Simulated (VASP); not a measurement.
# Electronic-structure run, with input and output: AlIn$_{3}$N$_{4}$ (part 2 of 2)

AlIn$_{3}$N$_{4}$ (Cm, 8 atoms in the cell); Kohn-Sham DFT of a periodic cell, LDA, VASP PAW LDA potentials, recommended, no spin polarisation (VASP 6.6.1); cutoff 300 eV, 5×3×5 k-mesh, Gaussian smearing of 0.02 eV. 

Geometry of the input (Å; fractional positions):
```
-3.3125  0.0000  0.0000
0.0000  5.7566  0.0135
1.6562  -2.8909  -5.3937
In 0.7562  0.4262  0.5124
In 0.2406  0.9058  0.4813
In 0.0005  0.3281  0.0011
Al 0.4990  0.8355  0.9979
N  0.5619  0.2002  0.1238
N  0.0447  0.7354  0.0895
N  0.8100  0.1397  0.6199
N  0.3271  0.6691  0.6541
```

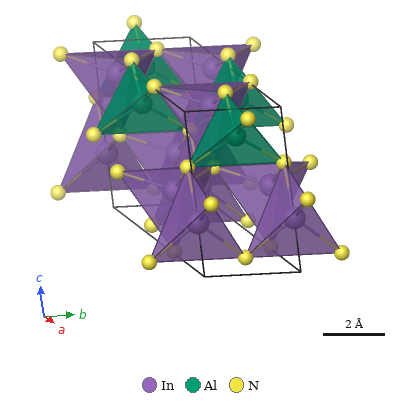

Figure 1. The input geometry (polyhedral view of the cell 2 times as large as that of the calculation, set on its symmetry axes, seen slightly off an axis; polyhedra are completed across the faces of the cell).

### Parts of OUTCAR, continued
```
  volume of cell :      102.72
 maximum number of plane-waves:      1221
   NGX =  9   NGY = 17   NGZ = 17

 number of electron      61.9999988 magnetization

 Free energy of the ion-electron system (eV)
  ---------------------------------------------------
  ext. energy  EPLUGINS =         0.00000000
  ---------------------------------------------------
  free energy    TOTEN  =       -52.70677759 eV

  energy without entropy =      -52.70677759  energy(sigma->0) =      -52.70677759

 E-fermi :   7.7524     XC(G=0): -11.6747

 val. band max:        7.6313922500   @ k =   0.0000   0.0000   0.0000
 cond. band min:       8.2551660517   @ k =   0.0000   0.0000   0.0000
 fundamental gap:      0.6237738017
 Fermi energy:         7.7524110196

 k-point     1 :       0.0000    0.0000    0.0000
  band No.  band energies     occupation
      1      -7.9567      2.00000
      2      -7.8438      2.00000
      3      -7.3772      2.00000
      4      -7.1212      2.00000
      5      -5.8925      2.00000
      6      -5.8157      2.00000
      7      -5.7836      2.00000
      8      -5.7302      2.00000
      9      -5.6579      2.00000
     10      -5.5464      2.00000
     11      -5.5100      2.00000
     12      -5.4468      2.00000
     13      -5.4218      2.00000
     14      -5.2618      2.00000
     15      -5.2102      2.00000
     16      -5.1670      2.00000
     17      -4.2039      2.00000
     18      -4.0545      2.00000
     19      -3.2808      2.00000
     20       0.9660      2.00000
     21       1.4428      2.00000
     22       1.5463      2.00000
     23       5.1409      2.00000
     24       5.3961      2.00000
     25       5.8449      2.00000
     26       5.9359      2.00000
     27       6.4619      2.00000
     28       6.6272      2.00000
     29       7.3910      2.00000
     30       7.4828      2.00000
     31       7.6314      2.00000
     32       8.2552      0.00000
     33      11.2804      0.00000
     34      11.4903      0.00000
     35      11.5088      0.00000
     36      14.6515      0.00000
     37      15.1514      0.00000
     38      15.8738      0.00000
     39      16.1510      0.00000
     40      17.1055      0.00000
     41      17.4622      0.00000

 k-point     2 :       0.2000   -0.0000   -0.0000
  band No.  band energies     occupation
      1      -7.8437      2.00000
      2      -7.7549      2.00000
      3      -7.3750      2.00000
      4      -7.1004      2.00000
      5      -5.8060      2.00000
      6      -5.7499      2.00000
      7      -5.6878      2.00000
      8      -5.6419      2.00000
      9      -5.6154      2.00000
     10      -5.5555      2.00000
     11      -5.5068      2.00000
     12      -5.4683      2.00000
     13      -5.4063      2.00000
     14      -5.3376      2.00000
     15      -5.2836      2.00000
     16      -5.1882      2.00000
     17      -4.0560      2.00000
     18      -3.7997      2.00000
     19      -3.0455      2.00000
     20       1.4799      2.00000
     21       1.7266      2.00000
     22       1.9412      2.00000
     23       3.7815      2.00000
     24       4.5582      2.00000
     25       5.0652      2.00000
     26       5.4659      2.00000
     27       5.6740      2.00000
     28       6.0305      2.00000
     29       6.4329      2.00000
     30       7.1454      2.00000
     31       7.2483      2.00000
     32       9.9071      0.00000
     33      12.1975      0.00000
     34      12.4033      0.00000
     35      12.9564      0.00000
     36      14.3842      0.00000
     37      14.8211      0.00000
     38      15.1762      0.00000
     39      15.8172      0.00000
     40      16.1526      0.00000
     41      16.6642      0.00000

 k-point     3 :       0.4000   -0.0000    0.0000
  band No.  band energies     occupation
      1      -7.8265      2.00000
      2      -7.5815      2.00000
      3      -7.4139      2.00000
      4      -7.0300      2.00000
      5      -5.7532      2.00000
      6      -5.7348      2.00000
      7      -5.6853      2.00000
      8      -5.6059      2.00000
      9      -5.5107      2.00000
     10      -5.4890      2.00000
     11      -5.4516      2.00000
     12      -5.3865      2.00000
     13      -5.3262      2.00000
     14      -5.3051      2.00000
     15      -5.2669      2.00000
     16      -4.6715      2.00000
     17      -3.9115      2.00000
     18      -3.4364      2.00000
     19      -2.9160      2.00000
     20       1.9269      2.00000
     21       2.2727      2.00000
     22       2.3726      2.00000
     23       3.0552      2.00000
     24       3.3431      2.00000
     25       4.0421      2.00000
     26       4.5199      2.00000
     27       4.7287      2.00000
     28       5.3459      2.00000
     29       5.8300      2.00000
     30       6.1509      2.00000
     31       6.6125      2.00000
     32      11.5326      0.00000
     33      12.8136      0.00000
     34      13.0375      0.00000
     35      13.3374      0.00000
     36      14.0874      0.00000
     37      14.3097      0.00000
     38      14.6303      0.00000
     39      15.4204      0.00000
     40      16.0683      0.00000
     41      16.6719      0.00000

 k-point     4 :       0.0000    0.3333    0.0000
  band No.  band energies     occupation
      1      -7.8350      2.00000
      2      -7.7708      2.00000
      3      -7.3635      2.00000
      4      -7.1309      2.00000
      5      -5.8239      2.00000
      6      -5.7706      2.00000
      7      -5.7493      2.00000
      8      -5.6592      2.00000
      9      -5.6542      2.00000
     10      -5.5363      2.00000
     11      -5.5176      2.00000
     12      -5.4190      2.00000
     13      -5.4049      2.00000
     14      -5.3105      2.00000
     15      -5.2710      2.00000
     16      -5.2267      2.00000
     17      -4.7399      2.00000
     18      -4.1538      2.00000
     19      -3.6746      2.00000
     20       1.6447      2.00000
     21       2.0176      2.00000
     22       3.0809      2.00000
     23       4.5469      2.00000
     24       4.9881      2.00000
     25       5.1809      2.00000
     26       5.7792      2.00000
     27       6.1264      2.00000
     28       6.1515      2.00000
     29       6.6190      2.00000
     30       7.1133      2.00000
     31       7.3460      2.00000
     32       9.9373      0.00000
     33      10.9461      0.00000
     34      12.2719      0.00000
     35      12.8427      0.00000
     36      14.1804      0.00000
     37      14.7940      0.00000
     38      15.5772      0.00000
     39      16.1888      0.00000
     40      16.7621      0.00000
     41      17.6140      0.00000

 k-point     5 :       0.2000    0.3333    0.0000
  band No.  band energies     occupation
      1      -7.8191      2.00000
      2      -7.6697      2.00000
      3      -7.3525      2.00000
      4      -7.1035      2.00000
      5      -5.7983      2.00000
      6      -5.7602      2.00000
      7      -5.6713      2.00000
      8      -5.6412      2.00000
      9      -5.5800      2.00000
     10      -5.5269      2.00000
     11      -5.4442      2.00000
     12      -5.4139      2.00000
     13      -5.3912      2.00000
     14      -5.3281      2.00000
     15      -5.2462      2.00000
     16      -5.1327      2.00000
     17      -4.5060      2.00000
     18      -4.1220      2.00000
     19      -3.3439      2.00000
     20       2.0221      2.00000
     21       2.3663      2.00000
     22       3.0091      2.00000
     23       4.0568      2.00000
     24       4.2863      2.00000
     25       4.4617      2.00000
     26       4.7335      2.00000
     27       5.6487      2.00000
     28       5.9040      2.00000
     29       6.2980      2.00000
     30       6.8340      2.00000
     31       6.8696      2.00000
     32      10.7227      0.00000
     33      11.7977      0.00000
     34      12.8775      0.00000
     35      13.6399      0.00000
     36      13.8622      0.00000
     37      14.4515      0.00000
     38      15.1622      0.00000
     39      15.3765      0.00000
     40      16.2737      0.00000
     41      16.7737      0.00000

 [... the levels of 18 k-points are left out ...]

 k-point    24 :       0.0000   -0.3333    0.4000
  band No.  band energies     occupation
      1      -7.8327      2.00000
      2      -7.7574      2.00000
      3      -7.3903      2.00000
      4      -7.0908      2.00000
      5      -5.8653      2.00000
      6      -5.7675      2.00000
      7      -5.6970      2.00000
      8      -5.6680      2.00000
      9      -5.6263      2.00000
     10      -5.5113      2.00000
     11      -5.4959      2.00000
     12      -5.4645      2.00000
     13      -5.4404      2.00000
     14      -5.3214      2.00000
     15      -5.2696      2.00000
     16      -5.2114      2.00000
     17      -4.8126      2.00000
     18      -4.1702      2.00000
     19      -3.6855      2.00000
     20       1.9703      2.00000
     21       2.1704      2.00000
     22       3.0492      2.00000
     23       4.0313      2.00000
     24       5.0006      2.00000
     25       5.1449      2.00000
     26       5.4601      2.00000
     27       6.1627      2.00000
     28       6.3537      2.00000
     29       6.7181      2.00000
     30       7.1457      2.00000
     31       7.2747      2.00000
     32      10.2486      0.00000
     33      11.2978      0.00000
     34      12.4070      0.00000
     35      12.5499      0.00000
     36      13.4925      0.00000
     37      14.9749      0.00000
     38      15.2709      0.00000
     39      16.0771      0.00000
     40      16.6491      0.00000
     41      17.1835      0.00000

------------------------ aborting loop because EDIFF is reached ----------------------------------------

  FORCE on cell =-STRESS in cart. coord.  units (eV):
  Direction    XX          YY          ZZ          XY          YZ          ZX
  --------------------------------------------------------------------------------------
  -------------------------------------------------------------------------------------
  Total       -3.4402325     -3.3856452     -2.9448000      0.0000000      0.1074658     -0.0000000
  in kB      -53.6594810    -52.8080494    -45.9319070      0.0000000      1.6762128     -0.0000000
  external PRESSURE =     -50.7998125 kB  Pullay stress =       0.0000000 kB

 VOLUME and BASIS-vectors are now :
 -----------------------------------------------------------------------------
  energy-cutoff  :      300.00
  volume of cell :      102.72
      direct lattice vectors                 reciprocal lattice vectors
    -3.312456551  0.000000000  0.000000000    -0.301890752  0.000218302 -0.092818230
     0.000000000  5.756585940  0.013539094     0.000000000  0.173933336 -0.093225940
     1.656228275 -2.890936043 -5.393672082     0.000000000  0.000436604 -0.185636461

 POSITION                                       TOTAL-FORCE (eV/Angst)
 -----------------------------------------------------------------------------------
     -1.65623      0.97233     -2.75772         0.000000      0.005886      0.002491
      0.00000      3.82298     -2.58349        -0.000000      0.003044     -0.003890
     -0.00000      1.88538     -0.00133        -0.000000     -0.004205     -0.003572
     -0.00000      1.92458     -5.37125        -0.000000      0.003052     -0.005451
     -1.65623      0.79439     -0.66525        -0.000000      0.067803     -0.014919
      0.00000      3.97462     -0.47272        -0.000000     -0.030587     -0.039693
     -1.65623     -0.98775     -3.34180         0.000000      0.007607      0.009257
     -0.00000      1.96093     -3.51900         0.000000     -0.052599      0.055777
 -----------------------------------------------------------------------------------
    total drift:                                0.000026      0.001199     -0.000735

  FREE ENERGIE OF THE ION-ELECTRON SYSTEM (eV)
  ---------------------------------------------------
  free  energy   TOTEN  =       -52.7067775924 eV

  energy  without entropy=      -52.7067775924  energy(sigma->0) =      -52.70677759
```

### CONTCAR
```
AlIn3N4
   1.00000000000000
    -3.3124565506999999    0.0000000000000000    0.0000000000000000
     0.0000000000000000    5.7565859395999999    0.0135390938000000
     1.6562282752999999   -2.8909360431000000   -5.3936720818000001
  In              Al              N
     3     1     4
Direct
     0.7561793502123209    0.4262119740303660    0.5123587204246434
     0.2406298823932360    0.9057925447866282    0.4812597847864737
     0.0005351868180554    0.3280552809179156    0.0010703536360950
     0.4989696905665610    0.8354886487431301    0.9979393611331133
     0.5619208929161204    0.2001895382418297    0.1238417858322336
     0.0447450612908113    0.7353886328997632    0.0894901425816244
     0.8099644652648621    0.1397393839696690    0.6199289305297242
     0.3270554605380411    0.6691339864106922    0.6541109210760823

  0.00000000E+00  0.00000000E+00  0.00000000E+00
  0.00000000E+00  0.00000000E+00  0.00000000E+00
  0.00000000E+00  0.00000000E+00  0.00000000E+00
  0.00000000E+00  0.00000000E+00  0.00000000E+00
  0.00000000E+00  0.00000000E+00  0.00000000E+00
  0.00000000E+00  0.00000000E+00  0.00000000E+00
  0.00000000E+00  0.00000000E+00  0.00000000E+00
  0.00000000E+00  0.00000000E+00  0.00000000E+00
```

Cost: the LDA band structure behind this (8 atoms in its input) took 3 min (wall time) on 2 MPI ranks of Intel Xeon Platinum 8488C (Sapphire Rapids). Launch command: `mpirun -np 2 vasp_std > vasp.out`. The host was shared with other jobs.

A closer look at the VASP input:

There is a fault in the input of the VASP run above. ENCUT = 300 eV lies below the default cutoff (ENMAX) of the N potential. An incomplete basis shows most in the stress, where it acts as a false pressure (Pulay stress), and so also in a relaxed cell. The usual choice for stresses is about 1.3 times the largest ENMAX.

So the calculation was run again with this line in the INCAR, and nothing else changed:

```
ENCUT = 520
```

|  | first run | second run |
| --- | --- | --- |
| pressure (GPa) | -5.08 | 12.92 |
| gap on the k mesh (eV) | 0.62 | 0.71 |
| largest force on an atom (eV/Å) | 0.077 | 0.029 |

With the change the pressure rises by 18.00 GPa and the gap rises by 0.09 eV. As far as this setting goes, the second run's values are the better ones. The other settings and the input cell are as before, and weren't tested.

Both runs used VASP 6.6.1, the later one in a build with local bug fixes that don't change this comparison. The second took 13 min on one core of an Intel Xeon Platinum 8375C, on a shared host.
